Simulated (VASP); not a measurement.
## Geometry relaxation, with input and output: TiMoSe₃ (part 2 of 5)

TiMoSe₃ (5 atoms in the cell); Kohn-Sham DFT of a periodic cell, PBE, VASP PAW PBE potentials, recommended, no spin polarisation (VASP 6.6.1); cutoff 520 eV, 3×3×3 k-mesh, Gaussian smearing of 0.15 eV. The structure was made by swapping elements on the sites of another compound; it need not be a known phase.

Geometry of the input (Å; fractional positions):
```
4.6838  0.0000  0.0000
0.0000  4.6838  0.0000
0.0000  0.0000  4.6838
Ti 0.0000  0.0000  0.0000
Mo 0.5000  0.5000  0.5000
Se 0.5000  0.5000  0.0000
Se 0.0000  0.5000  0.5000
Se 0.5000  0.0000  0.5000
```

### OSZICAR, continued
```
RMM:   8    -0.241516276358E+02   -0.56395E-01   -0.49130E-01   297   0.130E+00    0.325E+00
RMM:   9    -0.241352588106E+02    0.16369E-01   -0.23592E-01   286   0.122E+00    0.174E+00
RMM:  10    -0.241843232119E+02   -0.49064E-01   -0.22075E-01   293   0.961E-01    0.292E+00
RMM:  11    -0.241613585333E+02    0.22965E-01   -0.19707E-01   299   0.114E+00    0.573E-01
RMM:  12    -0.241834357514E+02   -0.22077E-01   -0.19749E-01   281   0.735E-01    0.105E+00
RMM:  13    -0.241931540994E+02   -0.97183E-02   -0.10763E-01   244   0.542E-01    0.998E-01
RMM:  14    -0.241975258140E+02   -0.43717E-02   -0.84091E-02   247   0.521E-01    0.257E-01
RMM:  15    -0.242062088321E+02   -0.86830E-02   -0.85555E-02   210   0.419E-01    0.436E-01
RMM:  16    -0.242112678729E+02   -0.50590E-02   -0.50752E-02   262   0.457E-01    0.429E-01
RMM:  17    -0.242158599884E+02   -0.45921E-02   -0.55941E-02   238   0.397E-01    0.273E-01
RMM:  18    -0.242206540936E+02   -0.47941E-02   -0.47953E-02   191   0.326E-01    0.315E-01
RMM:  19    -0.242239406270E+02   -0.32865E-02   -0.32610E-02   266   0.464E-01    0.403E-01
RMM:  20    -0.242269131113E+02   -0.29725E-02   -0.34643E-02   306   0.575E-01    0.356E-01
RMM:  21    -0.242311962313E+02   -0.42831E-02   -0.47928E-02   228   0.319E-01    0.845E-02
RMM:  22    -0.242333795604E+02   -0.21833E-02   -0.22017E-02   174   0.252E-01    0.988E-02
RMM:  23    -0.242354218544E+02   -0.20423E-02   -0.20928E-02   163   0.238E-01    0.618E-02
RMM:  24    -0.242371734456E+02   -0.17516E-02   -0.17477E-02   174   0.224E-01    0.114E-01
RMM:  25    -0.242383660193E+02   -0.11926E-02   -0.12561E-02   143   0.207E-01    0.660E-02
RMM:  26    -0.242396780126E+02   -0.13120E-02   -0.13451E-02   142   0.197E-01    0.774E-02
RMM:  27    -0.242405045344E+02   -0.82652E-03   -0.86541E-03   132   0.190E-01    0.532E-02
RMM:  28    -0.242414925761E+02   -0.98804E-03   -0.10284E-02   130   0.186E-01    0.543E-02
RMM:  29    -0.242421644904E+02   -0.67191E-03   -0.70567E-03   118   0.179E-01    0.510E-02
RMM:  30    -0.242428692471E+02   -0.70476E-03   -0.74062E-03   115   0.175E-01    0.518E-02
RMM:  31    -0.242434251531E+02   -0.55591E-03   -0.58839E-03   123   0.173E-01    0.559E-02
RMM:  32    -0.242439673046E+02   -0.54215E-03   -0.57363E-03   125   0.169E-01    0.622E-02
RMM:  33    -0.242444263372E+02   -0.45903E-03   -0.48952E-03   114   0.167E-01    0.680E-02
RMM:  34    -0.242448563661E+02   -0.43003E-03   -0.45853E-03   123   0.166E-01    0.801E-02
RMM:  35    -0.242452489299E+02   -0.39256E-03   -0.41920E-03   121   0.164E-01    0.882E-02
RMM:  36    -0.242455911822E+02   -0.34225E-03   -0.36354E-03   120   0.161E-01    0.102E-01
RMM:  37    -0.242459247181E+02   -0.33354E-03   -0.36239E-03   109   0.156E-01    0.108E-01
RMM:  38    -0.242462011578E+02   -0.27644E-03   -0.30733E-03   111   0.155E-01    0.112E-01
RMM:  39    -0.242465046522E+02   -0.30349E-03   -0.30931E-03   128   0.156E-01    0.123E-01
RMM:  40    -0.242467517905E+02   -0.24714E-03   -0.28180E-03   135   0.156E-01    0.998E-02
RMM:  41    -0.242469711828E+02   -0.21939E-03   -0.22877E-03   130   0.150E-01    0.117E-01
RMM:  42    -0.242471947038E+02   -0.22352E-03   -0.24956E-03   136   0.151E-01    0.111E-01
RMM:  43    -0.242473760729E+02   -0.18137E-03   -0.21594E-03   123   0.147E-01    0.119E-01
RMM:  44    -0.242475470395E+02   -0.17097E-03   -0.19496E-03    97   0.141E-01    0.123E-01
RMM:  45    -0.242477440537E+02   -0.19701E-03   -0.18674E-03   143   0.148E-01    0.145E-01
RMM:  46    -0.242478809688E+02   -0.13692E-03   -0.17828E-03   132   0.145E-01    0.130E-01
RMM:  47    -0.242480257715E+02   -0.14480E-03   -0.17161E-03   122   0.142E-01    0.131E-01
RMM:  48    -0.242481445821E+02   -0.11881E-03   -0.14517E-03   125   0.143E-01    0.139E-01
RMM:  49    -0.242482739359E+02   -0.12935E-03   -0.15687E-03   107   0.138E-01    0.145E-01
RMM:  50    -0.242483863434E+02   -0.11241E-03   -0.13639E-03   115   0.140E-01    0.141E-01
RMM:  51    -0.242484704777E+02   -0.84134E-04   -0.10854E-03   153   0.146E-01    0.115E-01
RMM:  52    -0.242485756585E+02   -0.10518E-03   -0.12071E-03   143   0.140E-01    0.108E-01
RMM:  53    -0.242486481399E+02   -0.72481E-04   -0.92075E-04   134   0.140E-01
   4 F= -.24248648E+02 E0= -.24147989E+02  d E =0.191951E+01
       N       E                     dE             d eps       ncg     rms          rms(c)
DAV:   1    -0.262546770800E+02   -0.20061E+01   -0.94283E+00   276   0.185E+01    0.517E+00
RMM:   2    -0.268021318782E+02   -0.54745E+00   -0.71820E+00   263   0.152E+01    0.105E+01
RMM:   3    -0.263694630056E+02    0.43267E+00   -0.31248E+00   274   0.802E+00    0.666E+00
RMM:   4    -0.258350514945E+02    0.53441E+00   -0.52720E-01   248   0.339E+00    0.187E+00
RMM:   5    -0.258393792862E+02   -0.43278E-02   -0.22509E-01   274   0.151E+00    0.107E+00
RMM:   6    -0.258754314710E+02   -0.36052E-01   -0.12650E-01   281   0.121E+00    0.211E+00
RMM:   7    -0.258508923701E+02    0.24539E-01   -0.58432E-02   274   0.821E-01    0.394E-01
RMM:   8    -0.258552155439E+02   -0.43232E-02   -0.46977E-02   273   0.505E-01    0.193E-01
RMM:   9    -0.258575338717E+02   -0.23183E-02   -0.26201E-02   257   0.351E-01    0.465E-02
RMM:  10    -0.258604476372E+02   -0.29138E-02   -0.27736E-02   220   0.278E-01    0.211E-01
RMM:  11    -0.258615910984E+02   -0.11435E-02   -0.15727E-02   200   0.251E-01    0.173E-02
RMM:  12    -0.258637267241E+02   -0.21356E-02   -0.22494E-02   183   0.211E-01    0.193E-02
RMM:  13    -0.258645120763E+02   -0.78535E-03   -0.92812E-03   150   0.188E-01    0.254E-02
RMM:  14    -0.258660494198E+02   -0.15373E-02   -0.16176E-02   139   0.177E-01    0.498E-02
RMM:  15    -0.258666450895E+02   -0.59567E-03   -0.71056E-03   133   0.168E-01    0.700E-02
RMM:  16    -0.258676034134E+02   -0.95832E-03   -0.96744E-03   135   0.166E-01    0.121E-01
RMM:  17    -0.258678709590E+02   -0.26755E-03   -0.36592E-03   132   0.157E-01    0.118E-01
RMM:  18    -0.258685829431E+02   -0.71198E-03   -0.78071E-03   135   0.150E-01    0.106E-01
RMM:  19    -0.258686941609E+02   -0.11122E-03   -0.14718E-03   122   0.146E-01    0.128E-01
RMM:  20    -0.258691321516E+02   -0.43799E-03   -0.51822E-03   114   0.143E-01    0.996E-02
RMM:  21    -0.258691196607E+02    0.12491E-04   -0.57184E-04   134   0.140E-01
   5 F= -.25869120E+02 E0= -.25775426E+02  d E =0.299039E+00
       N       E                     dE             d eps       ncg     rms          rms(c)
DAV:   1    -0.459982975795E+02   -0.20129E+02   -0.46521E+02   226   0.181E+02    0.440E+01
RMM:   2    -0.271348032942E+02    0.18863E+02   -0.67066E+01   227   0.584E+01    0.919E+00
RMM:   3    -0.263644632685E+02    0.77034E+00   -0.13297E+01   245   0.192E+01    0.703E+00
RMM:   4    -0.274255875286E+02   -0.10611E+01   -0.53663E+00   265   0.118E+01    0.863E+00
RMM:   5    -0.265181504580E+02    0.90744E+00   -0.16769E+00   248   0.636E+00    0.404E+00
RMM:   6    -0.263310460545E+02    0.18710E+00   -0.98072E-01   271   0.432E+00    0.236E+00
RMM:   7    -0.264233925559E+02   -0.92347E-01   -0.12506E+00   284   0.430E+00    0.252E+00
RMM:   8    -0.264587435012E+02   -0.35351E-01   -0.54959E-01   267   0.282E+00    0.215E+00
RMM:   9    -0.264472655498E+02    0.11478E-01   -0.23867E-01   280   0.141E+00    0.518E-01
RMM:  10    -0.264845584718E+02   -0.37293E-01   -0.36532E-01   275   0.972E-01    0.754E-01
RMM:  11    -0.265248464685E+02   -0.40288E-01   -0.41244E-01   285   0.691E-01    0.242E-01
RMM:  12    -0.265529047494E+02   -0.28058E-01   -0.27218E-01   284   0.585E-01    0.273E-01
RMM:  13    -0.265852709811E+02   -0.32366E-01   -0.30666E-01   267   0.536E-01    0.468E-01
RMM:  14    -0.266061469031E+02   -0.20876E-01   -0.23339E-01   256   0.439E-01    0.264E-01
RMM:  15    -0.266307575651E+02   -0.24611E-01   -0.25637E-01   258   0.380E-01    0.259E-01
RMM:  16    -0.266454512493E+02   -0.14694E-01   -0.14716E-01   257   0.284E-01    0.265E-01
RMM:  17    -0.266575987927E+02   -0.12148E-01   -0.12093E-01   179   0.221E-01    0.304E-01
RMM:  18    -0.266664734769E+02   -0.88747E-02   -0.76968E-02   212   0.220E-01    0.384E-01
RMM:  19    -0.266732144392E+02   -0.67410E-02   -0.72623E-02   157   0.179E-01    0.380E-01
RMM:  20    -0.266757965947E+02   -0.25822E-02   -0.42874E-02   262   0.253E-01    0.304E-01
RMM:  21    -0.266781134140E+02   -0.23168E-02   -0.39678E-02   266   0.281E-01    0.192E-01
RMM:  22    -0.266817924473E+02   -0.36790E-02   -0.37167E-02   175   0.179E-01    0.187E-01
RMM:  23    -0.266840747143E+02   -0.22823E-02   -0.31244E-02   266   0.266E-01    0.796E-02
RMM:  24    -0.266875054148E+02   -0.34307E-02   -0.35994E-02   272   0.279E-01    0.827E-02
RMM:  25    -0.266906144109E+02   -0.31090E-02   -0.29922E-02   187   0.178E-01    0.110E-01
RMM:  26    -0.266933534434E+02   -0.27390E-02   -0.27414E-02   149   0.149E-01    0.114E-01
RMM:  27    -0.266957931907E+02   -0.24397E-02   -0.24627E-02   117   0.134E-01    0.121E-01
RMM:  28    -0.266981274646E+02   -0.23343E-02   -0.23432E-02    98   0.131E-01    0.130E-01
RMM:  29    -0.267003755930E+02   -0.22481E-02   -0.22604E-02   104   0.131E-01    0.141E-01
RMM:  30    -0.267024515043E+02   -0.20759E-02   -0.21215E-02   125   0.130E-01    0.151E-01
RMM:  31    -0.267044153991E+02   -0.19639E-02   -0.20074E-02   110   0.126E-01    0.161E-01
RMM:  32    -0.267063460589E+02   -0.19307E-02   -0.19364E-02    92   0.123E-01    0.177E-01
RMM:  33    -0.267081591176E+02   -0.18131E-02   -0.18203E-02    98   0.126E-01    0.190E-01
RMM:  34    -0.267099134089E+02   -0.17543E-02   -0.17564E-02    92   0.122E-01    0.205E-01
RMM:  35    -0.267115713785E+02   -0.16580E-02   -0.16569E-02    90   0.120E-01    0.219E-01
RMM:  36    -0.267131153086E+02   -0.15439E-02   -0.15502E-02    74   0.119E-01    0.230E-01
RMM:  37    -0.267146645354E+02   -0.15492E-02   -0.15592E-02   103   0.124E-01    0.242E-01
RMM:  38    -0.267160423235E+02   -0.13778E-02   -0.13987E-02    94   0.122E-01    0.251E-01
RMM:  39    -0.267175188295E+02   -0.14765E-02   -0.14851E-02    84   0.119E-01    0.260E-01
RMM:  40    -0.267187717997E+02   -0.12530E-02   -0.12755E-02    92   0.121E-01    0.268E-01
RMM:  41    -0.267201790512E+02   -0.14073E-02   -0.14231E-02    95   0.121E-01    0.275E-01
RMM:  42    -0.267213614586E+02   -0.11824E-02   -0.11866E-02    94   0.119E-01    0.285E-01
RMM:  43    -0.267227125569E+02   -0.13511E-02   -0.13452E-02    86   0.114E-01    0.295E-01
RMM:  44    -0.267238325343E+02   -0.11200E-02   -0.11082E-02    94   0.116E-01    0.306E-01
RMM:  45    -0.267250946172E+02   -0.12621E-02   -0.12716E-02    92   0.114E-01    0.313E-01
RMM:  46    -0.267261642039E+02   -0.10696E-02   -0.10484E-02    94   0.114E-01    0.325E-01
RMM:  47    -0.267273790764E+02   -0.12149E-02   -0.12060E-02   174   0.136E-01    0.336E-01
RMM:  48    -0.267283931072E+02   -0.10140E-02   -0.10117E-02   116   0.114E-01    0.343E-01
RMM:  49    -0.267294681524E+02   -0.10750E-02   -0.10838E-02    96   0.109E-01    0.349E-01
RMM:  50    -0.267304388030E+02   -0.97065E-03   -0.97874E-03   122   0.114E-01    0.356E-01
RMM:  51    -0.267314042343E+02   -0.96543E-03   -0.99808E-03   131   0.114E-01    0.357E-01
RMM:  52    -0.267323692827E+02   -0.96505E-03   -0.97788E-03   151   0.117E-01    0.361E-01
RMM:  53    -0.267333086759E+02   -0.93939E-03   -0.92559E-03   142   0.119E-01    0.365E-01
RMM:  54    -0.267342497374E+02   -0.94106E-03   -0.94551E-03   112   0.108E-01    0.370E-01
RMM:  55    -0.267350862158E+02   -0.83648E-03   -0.85389E-03   101   0.104E-01    0.372E-01
RMM:  56    -0.267359729915E+02   -0.88678E-03   -0.89293E-03   105   0.106E-01    0.376E-01
RMM:  57    -0.267368858256E+02   -0.91283E-03   -0.83196E-03   128   0.113E-01    0.386E-01
RMM:  58    -0.267377096928E+02   -0.82387E-03   -0.83914E-03    98   0.105E-01    0.390E-01
RMM:  59    -0.267384435580E+02   -0.73387E-03   -0.80011E-03    92   0.104E-01    0.387E-01
RMM:  60    -0.267391895828E+02   -0.74602E-03   -0.76593E-03   103   0.105E-01
   6 F= -.26739190E+02 E0= -.26663876E+02  d E =-.870070E+00
       N       E                     dE             d eps       ncg     rms          rms(c)
DAV:   1    -0.270630258567E+02   -0.32458E+00   -0.58164E+00   236   0.218E+01    0.428E+00
RMM:   2    -0.269267964790E+02    0.13623E+00   -0.13785E+00   240   0.830E+00    0.272E+00
RMM:   3    -0.271034523568E+02   -0.17666E+00   -0.72100E-01   274   0.440E+00    0.554E+00
RMM:   4    -0.268142990667E+02    0.28915E+00   -0.16323E-01   234   0.279E+00    0.585E-01
RMM:   5    -0.268180977437E+02   -0.37987E-02   -0.11789E-01   255   0.149E+00    0.631E-01
RMM:   6    -0.268140256652E+02    0.40721E-02   -0.38532E-02   257   0.127E+00    0.205E-01
RMM:   7    -0.268159218590E+02   -0.18962E-02   -0.18942E-02   271   0.428E-01    0.211E-01
RMM:   8    -0.268174955150E+02   -0.15737E-02   -0.10982E-02   263   0.335E-01    0.368E-01
RMM:   9    -0.268177668517E+02   -0.27134E-03   -0.11617E-02   246   0.419E-01    0.745E-02
RMM:  10    -0.268188355717E+02   -0.10687E-02   -0.11540E-02   213   0.160E-01    0.618E-02
RMM:  11    -0.268193419896E+02   -0.50642E-03   -0.49518E-03   156   0.966E-02    0.526E-02
RMM:  12    -0.268206873435E+02   -0.13454E-02   -0.13350E-02   145   0.889E-02    0.772E-02
RMM:  13    -0.268212585782E+02   -0.57123E-03   -0.54119E-03   135   0.852E-02    0.724E-02
RMM:  14    -0.268217053565E+02   -0.44678E-03   -0.52799E-03   209   0.163E-01    0.100E-01
RMM:  15    -0.268220424827E+02   -0.33713E-03   -0.35081E-03   146   0.108E-01    0.403E-02
RMM:  16    -0.268224507731E+02   -0.40829E-03   -0.42835E-03   150   0.797E-02    0.199E-02
RMM:  17    -0.268226733297E+02   -0.22256E-03   -0.21931E-03   102   0.583E-02    0.163E-02
RMM:  18    -0.268229558605E+02   -0.28253E-03   -0.28381E-03    76   0.519E-02    0.211E-02
RMM:  19    -0.268231397703E+02   -0.18391E-03   -0.18720E-03    81   0.545E-02    0.130E-02
RMM:  20    -0.268232919286E+02   -0.15216E-03   -0.15305E-03    70   0.496E-02    0.141E-02
RMM:  21    -0.268234745015E+02   -0.18257E-03   -0.18809E-03    96   0.592E-02    0.954E-03
RMM:  22    -0.268236023843E+02   -0.12788E-03   -0.13003E-03    75   0.510E-02    0.773E-03
RMM:  23    -0.268237141147E+02   -0.11173E-03   -0.11527E-03    67   0.493E-02    0.954E-03
RMM:  24    -0.268239931106E+02   -0.27900E-03   -0.28211E-03    70   0.483E-02    0.152E-02
RMM:  25    -0.268240444530E+02   -0.51342E-04   -0.53307E-04    80   0.477E-02
   7 F= -.26824044E+02 E0= -.26745466E+02  d E =-.954925E+00
       N       E                     dE             d eps       ncg     rms          rms(c)
DAV:   1    -0.279290903892E+02   -0.11051E+01   -0.22287E+01   220   0.425E+01    0.910E+00
RMM:   2    -0.295457891108E+02   -0.16167E+01   -0.12772E+01   234   0.215E+01    0.104E+01
RMM:   3    -0.274450786883E+02    0.21007E+01   -0.29957E+00   250   0.111E+01    0.567E+00
RMM:   4    -0.269876495063E+02    0.45743E+00   -0.69612E-01   232   0.481E+00    0.341E+00
RMM:   5    -0.273742832266E+02   -0.38663E+00   -0.31557E+00   303   0.698E+00    0.838E+00
RMM:   6    -0.268734426379E+02    0.50084E+00   -0.80383E-01   260   0.581E+00    0.170E+00
RMM:   7    -0.268749898276E+02   -0.15472E-02   -0.81503E-02   269   0.128E+00    0.134E+00
RMM:   8    -0.268668554543E+02    0.81344E-02   -0.20002E-02   280   0.663E-01    0.110E+00
RMM:   9    -0.268641802932E+02    0.26752E-02   -0.74334E-02   290   0.142E+00    0.701E-01
RMM:  10    -0.268657604774E+02   -0.15802E-02   -0.34324E-02   273   0.441E-01    0.711E-01
RMM:  11    -0.268601905667E+02    0.55699E-02   -0.88928E-03   276   0.475E-01    0.241E-01
RMM:  12    -0.268598147161E+02    0.37585E-03   -0.72411E-03   274   0.337E-01    0.594E-02
RMM:  13    -0.268600232856E+02   -0.20857E-03   -0.23201E-03   212   0.149E-01    0.415E-02
RMM:  14    -0.268601202135E+02   -0.96928E-04   -0.10081E-03   167   0.939E-02    0.330E-02
RMM:  15    -0.268601905766E+02   -0.70363E-04   -0.88217E-04   164   0.818E-02
   8 F= -.26860191E+02 E0= -.26777030E+02  d E =-.991071E+00
       N       E                     dE             d eps       ncg     rms          rms(c)
DAV:   1    -0.269101575067E+02   -0.50037E-01   -0.10303E+00   244   0.899E+00    0.178E+00
RMM:   2    -0.269008150490E+02    0.93425E-02   -0.30357E-01   234   0.372E+00    0.196E+00
RMM:   3    -0.269055526662E+02   -0.47376E-02   -0.12782E-01   272   0.190E+00    0.205E+00
RMM:   4    -0.268632987108E+02    0.42254E-01   -0.26916E-02   224   0.104E+00    0.379E-01
RMM:   5    -0.268629937679E+02    0.30494E-03   -0.18590E-02   256   0.618E-01    0.192E-01
RMM:   6    -0.268628858121E+02    0.10796E-03   -0.24073E-03   240   0.289E-01    0.774E-02
RMM:   7    -0.268630444626E+02   -0.15865E-03   -0.12752E-03   202   0.128E-01    0.716E-02
RMM:   8    -0.268631635108E+02   -0.11905E-03   -0.31189E-04   154   0.849E-02    0.377E-02
RMM:   9    -0.268631856846E+02   -0.22174E-04   -0.24222E-04   150   0.759E-02
   9 F= -.26863186E+02 E0= -.26780687E+02  d E =-.994066E+00
```

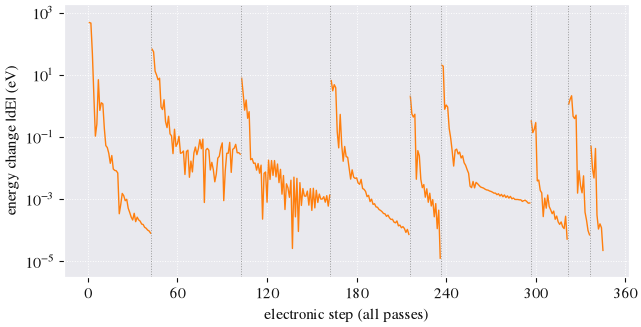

Figure 1. Convergence of the self-consistent field: energy change |dE| against the electronic step. Each stretch between dotted lines is the SCF of one geometry step of a relaxation. The 9 ionic steps take 9 to 60 electronic steps each. The density is held fixed in the first few steps, and dE rises again when its update begins.

Timing: the PBE cell relaxation behind this (5 atoms in its input) took 2.4 min (wall time) on one MPI rank of Intel Xeon 6975P-C (Granite Rapids). Command: `mpirun -np 1 vasp_std > vasp.out`. The host was shared with other jobs.

Follow-up:

The output of the VASP run above holds a warning:

```
Your highest band is occupied at some k-points! Unless you are
performing a calculation for an insulator or semiconductor, without
unoccupied bands, you have included TOO FEW BANDS!! Please increase
the parameter NBANDS in file INCAR to ensure that the highest band
is unoccupied at all k-points. It is always recommended to include
a few unoccupied bands to accelerate the convergence of
molecular-dynamics runs (even for insulators or semiconductors),
since the presence of unoccupied bands improves wavefunction
prediction and helps to suppress 'band-crossings'.
```

With 26 bands the highest one wasn't always empty. A run without an empty band can't tell whether further states should be occupied, and if they should, its results are off.

So the calculation was run again with this line in the INCAR, all else as before:

```
NBANDS = 37
```

The warning no longer appears.

|  | first run | second run |
| --- | --- | --- |
| energy per atom, σ → 0 (eV) | -5.3561 | -5.3556 |

Here the values hardly move, which could only be known by checking.

Both runs used VASP 6.6.1, the later one in a build with local bug fixes. The second took 64 s on one core of an Intel Xeon Platinum 8375C, on a shared host.
